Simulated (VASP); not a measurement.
# Geometry relaxation of AlC₆ (part 1 of 5)

System: AlC₆ (Pm-3m, 7 atoms in the cell).
Method: Kohn-Sham DFT of a periodic cell, PBE, VASP PAW PBE potentials, recommended, no spin polarisation (VASP 6.6.1).

The structure was made by swapping elements on the sites of another compound; it need not be a known phase. It belongs to a series of runs on one base structure; here: species swapped into the CaB6 type (Pm-3m, No. 221).

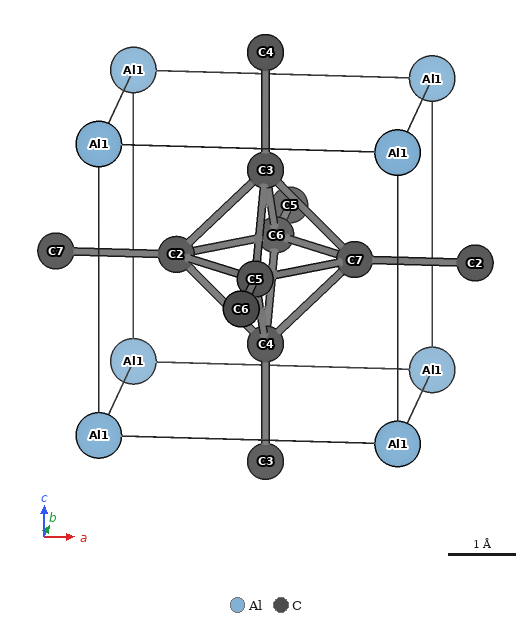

*The input geometry (ball-and-stick view of the cell of the calculation, seen at an oblique angle; bonded neighbours outside the cell are drawn too; atoms are numbered from 1 in the order of the input). An atom can appear more than once, as a periodic image.*

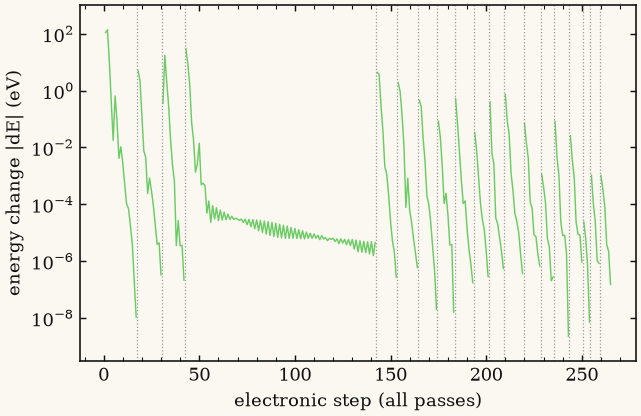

*Convergence of the self-consistent field: energy change |dE| against the electronic step. Each stretch between dotted lines is the SCF of one geometry step of a relaxation.*

The 19 ionic steps take 4 to 100 electronic steps each. The density is held fixed in the first few steps, and dE rises again when its update begins.

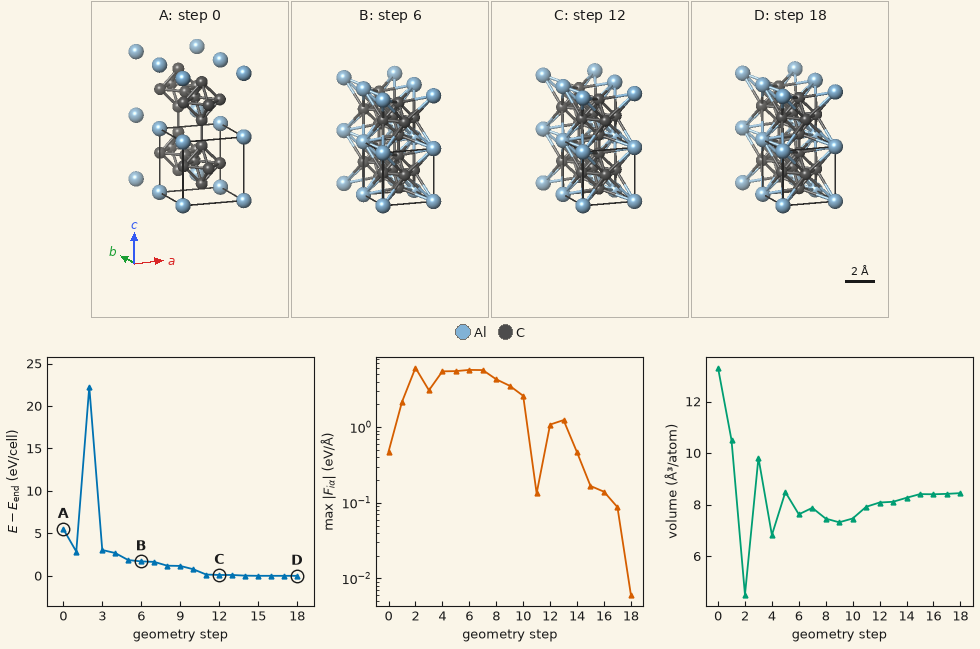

*Frames of the relaxation (ball-and-stick view of the cell of the calculation, repeated 1 × 2 × 2, seen slightly off an axis) above the curves, on which the letters mark them (steps are counted from 0).*

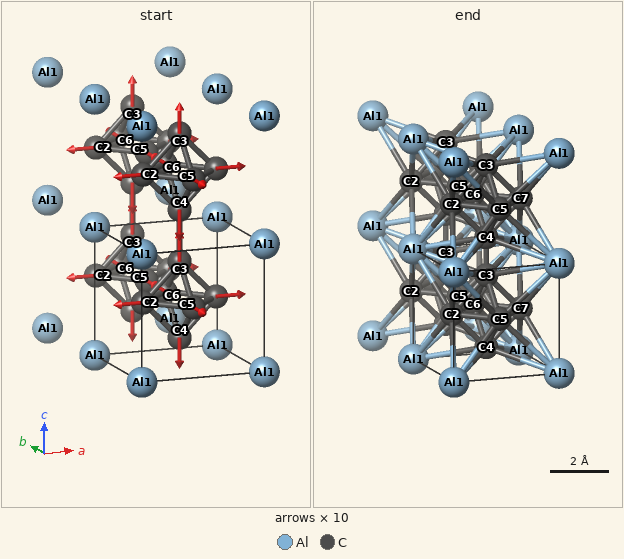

*Before (left) and after (right) the relaxation, at one scale (ball-and-stick view of the cell of the calculation, repeated 1 × 2 × 2, seen slightly off an axis). The red arrows give the displacements (without the part carried along by the change of the cell), magnified 10 times.*

After 18 geometry steps the energy has fallen by 5.512 eV per cell of the calculation. Largest force component: 0.47 eV/Å at the start, 0.0061 eV/Å at the end. The largest moves relative to the cell, 0.11 Å, are those of C2, C3, C4, C5, C6 and C7. Al stays in place. The drawn cell changes as follows: a = b = c 4.533 → 3.896 Å (−14.1 %); the volume changes by −36.5 %. Among the contacts that change: Al1–C2 3.333 → 2.836 Å, C2–C7 1.828 → 1.349 Å, C2–C3 1.912 → 1.801 Å. The space group stays Pm-3m (No. 221). (Atoms are counted from 1 in the order of the input.)

The input and output of the run follow.

INCAR
```
SYSTEM = AlC6
  PREC = Accurate
  ENCUT = 600
  EDIFF = 1E-6
  ISMEAR = 0
  SIGMA = 0.1
  LREAL = .FALSE.
  LASPH = .TRUE.
  NELM = 100
  ALGO = Fast
  ISIF = 3
  LWAVE = .FALSE.
  LCHARG = .FALSE.
  GGA = PE
  IBRION = 2
  NSW = 90
  EDIFFG = -0.04
```

KPOINTS
```
regular mesh
0
G
  4 4 4
  0 0 0
```

POSCAR
```
AlC6
1.0
    4.5328788500      0.0000000000      0.0000000000
    0.0000000000      4.5328788500      0.0000000000
    0.0000000000      0.0000000000      4.5328788500
Al C
1 6
Direct
    0.0000000000      0.0000000000      0.0000000000
    0.2016845000      0.5000000000      0.5000000000
    0.5000000000      0.5000000000      0.7983155000
    0.5000000000      0.5000000000      0.2016845000
    0.5000000000      0.2016845000      0.5000000000
    0.5000000000      0.7983155000      0.5000000000
    0.7983155000      0.5000000000      0.5000000000
```

Launch command:
```bash
cat potpaw_PBE.64/Al/POTCAR potpaw_PBE.64/C/POTCAR > POTCAR
mpirun -np 1 vasp_std > vasp.out
```

OSZICAR
```
N       E                     dE             d eps       ncg     rms          rms(c)
DAV:   1     0.110414175041E+03    0.11041E+03   -0.12762E+04   340   0.149E+03
DAV:   2    -0.268211283322E+02   -0.13724E+03   -0.13528E+03   488   0.240E+02
DAV:   3    -0.369260702176E+02   -0.10105E+02   -0.97288E+01   436   0.657E+01
DAV:   4    -0.373159894062E+02   -0.38992E+00   -0.38087E+00   502   0.115E+01
DAV:   5    -0.373337690624E+02   -0.17780E-01   -0.17648E-01   486   0.202E+00    0.387E+00
RMM:   6    -0.366840221199E+02    0.64975E+00   -0.99455E-01   345   0.402E+00    0.218E+00
RMM:   7    -0.365999244583E+02    0.84098E-01   -0.14610E+00   361   0.413E+00    0.875E-01
RMM:   8    -0.366040623647E+02   -0.41379E-02   -0.26056E-01   344   0.255E+00    0.446E-01
RMM:   9    -0.365935119753E+02    0.10550E-01   -0.84365E-02   354   0.131E+00    0.712E-02
RMM:  10    -0.365963403880E+02   -0.28284E-02   -0.30376E-02   401   0.640E-01    0.101E-01
RMM:  11    -0.365958289999E+02    0.51139E-03   -0.34046E-03   357   0.312E-01    0.374E-02
RMM:  12    -0.365959313403E+02   -0.10234E-03   -0.25673E-03   353   0.221E-01    0.313E-02
RMM:  13    -0.365958607336E+02    0.70607E-04   -0.49632E-04   363   0.117E-01    0.140E-02
RMM:  14    -0.365958784368E+02   -0.17703E-04   -0.17466E-04   431   0.562E-02    0.150E-02
RMM:  15    -0.365958744970E+02    0.39398E-05   -0.39896E-05   337   0.216E-02    0.142E-02
RMM:  16    -0.365958746972E+02   -0.20020E-06   -0.12485E-05   283   0.121E-02    0.156E-02
RMM:  17    -0.365958747079E+02   -0.10765E-07   -0.19627E-06   221   0.604E-03
   1 F= -.36595875E+02 E0= -.36578963E+02  d E =-.365959E+02
       N       E                     dE             d eps       ncg     rms          rms(c)
DAV:   1    -0.416412734609E+02   -0.50454E+01   -0.97703E+01   401   0.746E+01    0.892E+00
RMM:   2    -0.393842088800E+02    0.22571E+01   -0.58950E+00   345   0.147E+01    0.388E+00
RMM:   3    -0.392506978301E+02    0.13351E+00   -0.26094E+00   351   0.978E+00    0.986E-01
RMM:   4    -0.392431913187E+02    0.75065E-02   -0.32686E-01   355   0.400E+00    0.320E-01
RMM:   5    -0.392476439975E+02   -0.44527E-02   -0.84181E-02   400   0.171E+00    0.214E-01
RMM:   6    -0.392478815402E+02   -0.23754E-03   -0.15104E-02   352   0.759E-01    0.122E-01
RMM:   7    -0.392470524298E+02    0.82911E-03   -0.49635E-03   355   0.434E-01    0.302E-02
RMM:   8    -0.392473561806E+02   -0.30375E-03   -0.30448E-03   376   0.280E-01    0.500E-02
RMM:   9    -0.392472678533E+02    0.88327E-04   -0.61351E-04   343   0.150E-01    0.670E-03
RMM:  10    -0.392472864572E+02   -0.18604E-04   -0.14486E-04   395   0.686E-02    0.908E-03
RMM:  11    -0.392472903124E+02   -0.38552E-05   -0.31369E-05   333   0.268E-02    0.103E-02
RMM:  12    -0.392472859113E+02    0.44011E-05   -0.11836E-05   325   0.156E-02    0.440E-03
RMM:  13    -0.392472855841E+02    0.32714E-06   -0.32867E-06   235   0.834E-03
   2 F= -.39247286E+02 E0= -.39236505E+02  d E =-.265141E+01
       N       E                     dE             d eps       ncg     rms          rms(c)
DAV:   1    -0.396019690902E+02   -0.35468E+00   -0.11849E+03   426   0.344E+02    0.319E+01
RMM:   2    -0.221002538489E+02    0.17502E+02   -0.55148E+01   340   0.564E+01    0.148E+01
RMM:   3    -0.201414463631E+02    0.19588E+01   -0.17804E+01   340   0.307E+01    0.425E+00
RMM:   4    -0.198606447050E+02    0.28080E+00   -0.18144E+00   340   0.112E+01    0.154E+00
RMM:   5    -0.198422178029E+02    0.18427E-01   -0.35150E-01   350   0.406E+00    0.958E-01
RMM:   6    -0.198445624620E+02   -0.23447E-02   -0.51284E-02   353   0.164E+00    0.334E-01
RMM:   7    -0.198451972167E+02   -0.63475E-03   -0.79953E-03   351   0.652E-01    0.111E-01
RMM:   8    -0.198452007370E+02   -0.35203E-05   -0.12832E-03   347   0.277E-01    0.625E-02
RMM:   9    -0.198452274756E+02   -0.26739E-04   -0.30204E-04   358   0.121E-01    0.451E-02
RMM:  10    -0.198452309130E+02   -0.34374E-05   -0.39189E-05   338   0.451E-02    0.166E-02
RMM:  11    -0.198452273291E+02    0.35840E-05   -0.14142E-05   317   0.268E-02    0.645E-03
RMM:  12    -0.198452271140E+02    0.21504E-06   -0.30742E-06   223   0.112E-02
   3 F= -.19845227E+02 E0= -.19836912E+02  d E =0.167506E+02
       N       E                     dE             d eps       ncg     rms          rms(c)
DAV:   1    -0.495937320368E+02   -0.29749E+02   -0.53510E+02   420   0.167E+02    0.195E+01
RMM:   2    -0.405985947046E+02    0.89951E+01   -0.24273E+01   342   0.324E+01    0.108E+01
RMM:   3    -0.389907226039E+02    0.16079E+01   -0.12599E+01   347   0.188E+01    0.283E+00
RMM:   4    -0.390658455308E+02   -0.75123E-01   -0.21549E+00   365   0.807E+00    0.880E-01
RMM:   5    -0.390841827873E+02   -0.18337E-01   -0.43266E-01   389   0.344E+00    0.639E-01
RMM:   6    -0.390855234826E+02   -0.13407E-02   -0.13623E-01   349   0.203E+00    0.791E-01
RMM:   7    -0.390829135396E+02    0.26099E-02   -0.48785E-02   367   0.107E+00    0.444E-01
RMM:   8    -0.390689145847E+02    0.13999E-01   -0.30521E-02   353   0.946E-01    0.945E-02
RMM:   9    -0.390694037477E+02   -0.48916E-03   -0.55950E-03   359   0.565E-01    0.151E-01
RMM:  10    -0.390688550464E+02    0.54870E-03    0.17712E-03   377   0.253E-01    0.629E-02
RMM:  11    -0.390684169381E+02    0.43811E-03    0.34592E-04   355   0.192E-01    0.117E-02
RMM:  12    -0.390683686148E+02    0.48323E-04    0.45169E-04   386   0.941E-02    0.102E-02
RMM:  13    -0.390682391585E+02    0.12946E-03    0.12602E-03   364   0.416E-02    0.470E-03
RMM:  14    -0.390682163461E+02    0.22812E-04    0.20918E-04   312   0.243E-02    0.190E-03
RMM:  15    -0.390681273414E+02    0.89005E-04    0.89807E-04   275   0.202E-02    0.296E-03
RMM:  16    -0.390680971853E+02    0.30156E-04    0.28863E-04   212   0.145E-02    0.212E-03
RMM:  17    -0.390680224012E+02    0.74784E-04    0.75236E-04   211   0.125E-02    0.694E-04
RMM:  18    -0.390679958037E+02    0.26597E-04    0.26132E-04   142   0.100E-02    0.728E-04
RMM:  19    -0.390679332846E+02    0.62519E-04    0.62790E-04    92   0.929E-03    0.145E-03
RMM:  20    -0.390679056499E+02    0.27635E-04    0.27334E-04   118   0.929E-03    0.159E-03
RMM:  21    -0.390678528250E+02    0.52825E-04    0.52852E-04   119   0.911E-03    0.194E-03
RMM:  22    -0.390678244676E+02    0.28357E-04    0.28012E-04    83   0.859E-03    0.205E-03
RMM:  23    -0.390677797304E+02    0.44737E-04    0.44792E-04    79   0.836E-03    0.272E-03
RMM:  24    -0.390677507552E+02    0.28975E-04    0.28692E-04    74   0.815E-03    0.294E-03
RMM:  25    -0.390677128736E+02    0.37882E-04    0.37808E-04    72   0.804E-03    0.338E-03
RMM:  26    -0.390676832757E+02    0.29598E-04    0.29416E-04    72   0.787E-03    0.372E-03
RMM:  27    -0.390676513195E+02    0.31956E-04    0.31828E-04    71   0.775E-03    0.408E-03
RMM:  28    -0.390676213739E+02    0.29946E-04    0.29782E-04    71   0.759E-03    0.442E-03
RMM:  29    -0.390675944240E+02    0.26950E-04    0.26806E-04    70   0.749E-03    0.474E-03
RMM:  30    -0.390675644198E+02    0.30004E-04    0.29837E-04    70   0.733E-03    0.505E-03
RMM:  31    -0.390675416945E+02    0.22725E-04    0.22583E-04    69   0.725E-03    0.533E-03
RMM:  32    -0.390675118493E+02    0.29845E-04    0.29691E-04    69   0.710E-03    0.564E-03
RMM:  33    -0.390674926945E+02    0.19155E-04    0.19001E-04    68   0.703E-03    0.588E-03
RMM:  34    -0.390674632321E+02    0.29462E-04    0.29334E-04    68   0.689E-03    0.619E-03
RMM:  35    -0.390674470658E+02    0.16166E-04    0.16001E-04    68   0.682E-03    0.639E-03
RMM:  36    -0.390674182150E+02    0.28851E-04    0.28744E-04    68   0.669E-03    0.671E-03
RMM:  37    -0.390674045124E+02    0.13703E-04    0.13531E-04    68   0.661E-03    0.687E-03
RMM:  38    -0.390673764977E+02    0.28015E-04    0.27924E-04    68   0.649E-03    0.719E-03
RMM:  39    -0.390673647912E+02    0.11706E-04    0.11536E-04    68   0.642E-03    0.732E-03
RMM:  40    -0.390673378184E+02    0.26973E-04    0.26894E-04    68   0.631E-03    0.764E-03
RMM:  41    -0.390673276941E+02    0.10124E-04    0.99563E-05    68   0.624E-03    0.775E-03
RMM:  42    -0.390673019334E+02    0.25761E-04    0.25689E-04    67   0.613E-03    0.805E-03
RMM:  43    -0.390672930370E+02    0.88965E-05    0.87342E-05    67   0.607E-03    0.815E-03
RMM:  44    -0.390672686245E+02    0.24412E-04    0.24348E-04    67   0.596E-03    0.845E-03
RMM:  45    -0.390672606525E+02    0.79721E-05    0.78150E-05    66   0.591E-03    0.853E-03
RMM:  46    -0.390672376869E+02    0.22966E-04    0.22902E-04    65   0.580E-03    0.881E-03
RMM:  47    -0.390672303984E+02    0.72885E-05    0.71383E-05    66   0.570E-03    0.894E-03
RMM:  48    -0.390672089447E+02    0.21454E-04    0.21403E-04    64   0.561E-03    0.920E-03
RMM:  49    -0.390672021053E+02    0.68394E-05    0.66776E-05    64   0.556E-03    0.926E-03
RMM:  50    -0.390671821796E+02    0.19926E-04    0.19833E-04    62   0.546E-03    0.948E-03
RMM:  51    -0.390671756235E+02    0.65561E-05    0.64194E-05    64   0.542E-03    0.955E-03
RMM:  52    -0.390671574066E+02    0.18217E-04    0.18490E-04    78   0.550E-03    0.100E-02
RMM:  53    -0.390671511230E+02    0.62836E-05    0.61878E-05    66   0.546E-03    0.101E-02
RMM:  54    -0.390671341571E+02    0.16966E-04    0.16780E-04    62   0.526E-03    0.102E-02
RMM:  55    -0.390671279392E+02    0.62180E-05    0.61830E-05    62   0.530E-03    0.104E-02
RMM:  56    -0.390671126112E+02    0.15328E-04    0.15359E-04    74   0.526E-03    0.106E-02
RMM:  57    -0.390671062891E+02    0.63220E-05    0.60912E-05    60   0.512E-03    0.105E-02
RMM:  58    -0.390670921396E+02    0.14149E-04    0.13965E-04    63   0.500E-03    0.106E-02
RMM:  59    -0.390670858918E+02    0.62478E-05    0.60737E-05    63   0.499E-03    0.106E-02
RMM:  60    -0.390670732604E+02    0.12631E-04    0.12783E-04    59   0.489E-03    0.110E-02
RMM:  61    -0.390670671791E+02    0.60813E-05    0.61305E-05    71   0.498E-03    0.111E-02
RMM:  62    -0.390670555378E+02    0.11641E-04    0.11473E-04    59   0.475E-03    0.112E-02
RMM:  63    -0.390670494995E+02    0.60382E-05    0.62152E-05    89   0.495E-03    0.115E-02
RMM:  64    -0.390670391131E+02    0.10386E-04    0.10358E-04    64   0.466E-03    0.116E-02
RMM:  65    -0.390670328179E+02    0.62952E-05    0.61349E-05    58   0.460E-03    0.117E-02
RMM:  66    -0.390670233042E+02    0.95137E-05    0.93677E-05    57   0.446E-03    0.118E-02
RMM:  67    -0.390670169988E+02    0.63054E-05    0.60178E-05    58   0.438E-03    0.118E-02
RMM:  68    -0.390670079992E+02    0.89996E-05    0.83907E-05    69   0.437E-03    0.116E-02
RMM:  69    -0.390670016359E+02    0.63633E-05    0.58071E-05    90   0.469E-03    0.114E-02
RMM:  70    -0.390669935355E+02    0.81003E-05    0.78581E-05    92   0.460E-03    0.114E-02
RMM:  71    -0.390669878203E+02    0.57152E-05    0.57657E-05    59   0.429E-03    0.116E-02
RMM:  72    -0.390669799516E+02    0.78687E-05    0.69158E-05   159   0.507E-03    0.112E-02
RMM:  73    -0.390669739558E+02    0.59958E-05    0.54594E-05   109   0.465E-03    0.109E-02
RMM:  74    -0.390669672141E+02    0.67417E-05    0.68268E-05    66   0.412E-03    0.110E-02
RMM:  75    -0.390669619947E+02    0.52194E-05    0.53293E-05    63   0.405E-03    0.111E-02
RMM:  76    -0.390669557215E+02    0.62733E-05    0.63387E-05    60   0.406E-03    0.112E-02
RMM:  77    -0.390669499086E+02    0.58129E-05    0.46180E-05   177   0.524E-03    0.104E-02
RMM:  78    -0.390669436948E+02    0.62138E-05    0.61570E-05    72   0.408E-03    0.104E-02
RMM:  79    -0.390669387657E+02    0.49291E-05    0.42645E-05   137   0.473E-03    0.998E-03
RMM:  80    -0.390669327283E+02    0.60374E-05    0.59908E-05    72   0.407E-03    0.100E-02
RMM:  81    -0.390669286287E+02    0.40996E-05    0.40773E-05    66   0.399E-03    0.101E-02
RMM:  82    -0.390669225487E+02    0.60800E-05    0.53695E-05   168   0.478E-03    0.961E-03
RMM:  83    -0.390669182427E+02    0.43060E-05    0.37189E-05   136   0.456E-03    0.912E-03
RMM:  84    -0.390669124689E+02    0.57738E-05    0.52752E-05   152   0.464E-03    0.875E-03
RMM:  85    -0.390669086883E+02    0.37806E-05    0.32436E-05   142   0.460E-03    0.839E-03
RMM:  86    -0.390669029526E+02    0.57357E-05    0.51612E-05   174   0.472E-03    0.796E-03
RMM:  87    -0.390668994056E+02    0.35469E-05    0.24995E-05   206   0.570E-03    0.695E-03
RMM:  88    -0.390668936305E+02    0.57751E-05    0.51971E-05   167   0.509E-03    0.645E-03
RMM:  89    -0.390668909873E+02    0.26432E-05    0.23471E-05   145   0.458E-03    0.618E-03
RMM:  90    -0.390668855414E+02    0.54459E-05    0.53749E-05    89   0.394E-03    0.616E-03
RMM:  91    -0.390668834317E+02    0.21097E-05    0.22707E-05    78   0.370E-03    0.645E-03
RMM:  92    -0.390668782593E+02    0.51724E-05    0.51065E-05    70   0.359E-03    0.625E-03
RMM:  93    -0.390668762149E+02    0.20444E-05    0.19324E-05    69   0.363E-03    0.615E-03
RMM:  94    -0.390668712524E+02    0.49625E-05    0.49615E-05    60   0.354E-03    0.617E-03
RMM:  95    -0.390668692805E+02    0.19719E-05    0.19676E-05    60   0.349E-03    0.626E-03
RMM:  96    -0.390668644847E+02    0.47958E-05    0.46821E-05    61   0.348E-03    0.621E-03
RMM:  97    -0.390668627061E+02    0.17786E-05    0.15516E-05   113   0.385E-03    0.570E-03
RMM:  98    -0.390668579187E+02    0.47874E-05    0.42206E-05   200   0.511E-03    0.464E-03
RMM:  99    -0.390668563625E+02    0.15562E-05    0.11277E-05   193   0.489E-03    0.366E-03
RMM: 100    -0.390668518575E+02    0.45050E-05    0.41971E-05   204   0.513E-03
   4 F= -.39066852E+02 E0= -.39055244E+02  d E =-.247098E+01
       N       E                     dE             d eps       ncg     rms          rms(c)
DAV:   1    -0.434285988924E+02   -0.43617E+01   -0.19661E+02   363   0.125E+02    0.122E+01
RMM:   2    -0.397625379682E+02    0.36661E+01   -0.94283E+00   340   0.209E+01    0.562E+00
RMM:   3    -0.394598236037E+02    0.30271E+00   -0.36161E+00   347   0.127E+01    0.151E+00
RMM:   4    -0.394210192561E+02    0.38804E-01   -0.30666E-01   341   0.475E+00    0.532E-01
RMM:   5    -0.394231060003E+02   -0.20867E-02   -0.90980E-02   360   0.201E+00    0.289E-01
RMM:   6    -0.394242616392E+02   -0.11556E-02   -0.13161E-02   363   0.783E-01    0.728E-02
RMM:   7    -0.394244662430E+02   -0.20460E-03   -0.22307E-03   361   0.330E-01    0.224E-02
RMM:   8    -0.394244907326E+02   -0.24490E-04   -0.43026E-04   357   0.141E-01    0.222E-02
RMM:   9    -0.394244957448E+02   -0.50122E-05   -0.10623E-04   349   0.711E-02    0.942E-03
```

(Continued in part 2 of 5.)

Cost: the PBE cell relaxation behind this (7 atoms in its input) took 3.1 min on one MPI rank of Intel Xeon Platinum 8559C (Emerald Rapids). The host was shared with other jobs.

A second look at the settings:

The output of the VASP run above holds a warning:

```
Your highest band is occupied at some k-points! Unless you are
performing a calculation for an insulator or semiconductor, without
unoccupied bands, you have included TOO FEW BANDS!! Please increase
the parameter NBANDS in file INCAR to ensure that the highest band
is unoccupied at all k-points. It is always recommended to include
a few unoccupied bands to accelerate the convergence of
molecular-dynamics runs (even for insulators or semiconductors),
since the presence of unoccupied bands improves wavefunction
prediction and helps to suppress 'band-crossings'.
```

With 17 bands the highest one wasn't always empty. A run without an empty band can't tell whether further states should be occupied, and if they should, its results are off.

The run was repeated with this line in the INCAR, and nothing else changed:

```
NBANDS = 24
```

The warning no longer appears.

|  | first run | second run |
| --- | --- | --- |
| relaxed length of the first cell vector (Å) | 3.896 | 3.896 |

Here the values hardly move, which could only be known by checking. The table's cell vectors are those of the input file, which needn't be the axes named or drawn above.

Both runs used VASP 6.6.1, the later one in a build with local bug fixes. The second took 142 s on one core of an Intel Xeon 6975P-C, on a shared host.
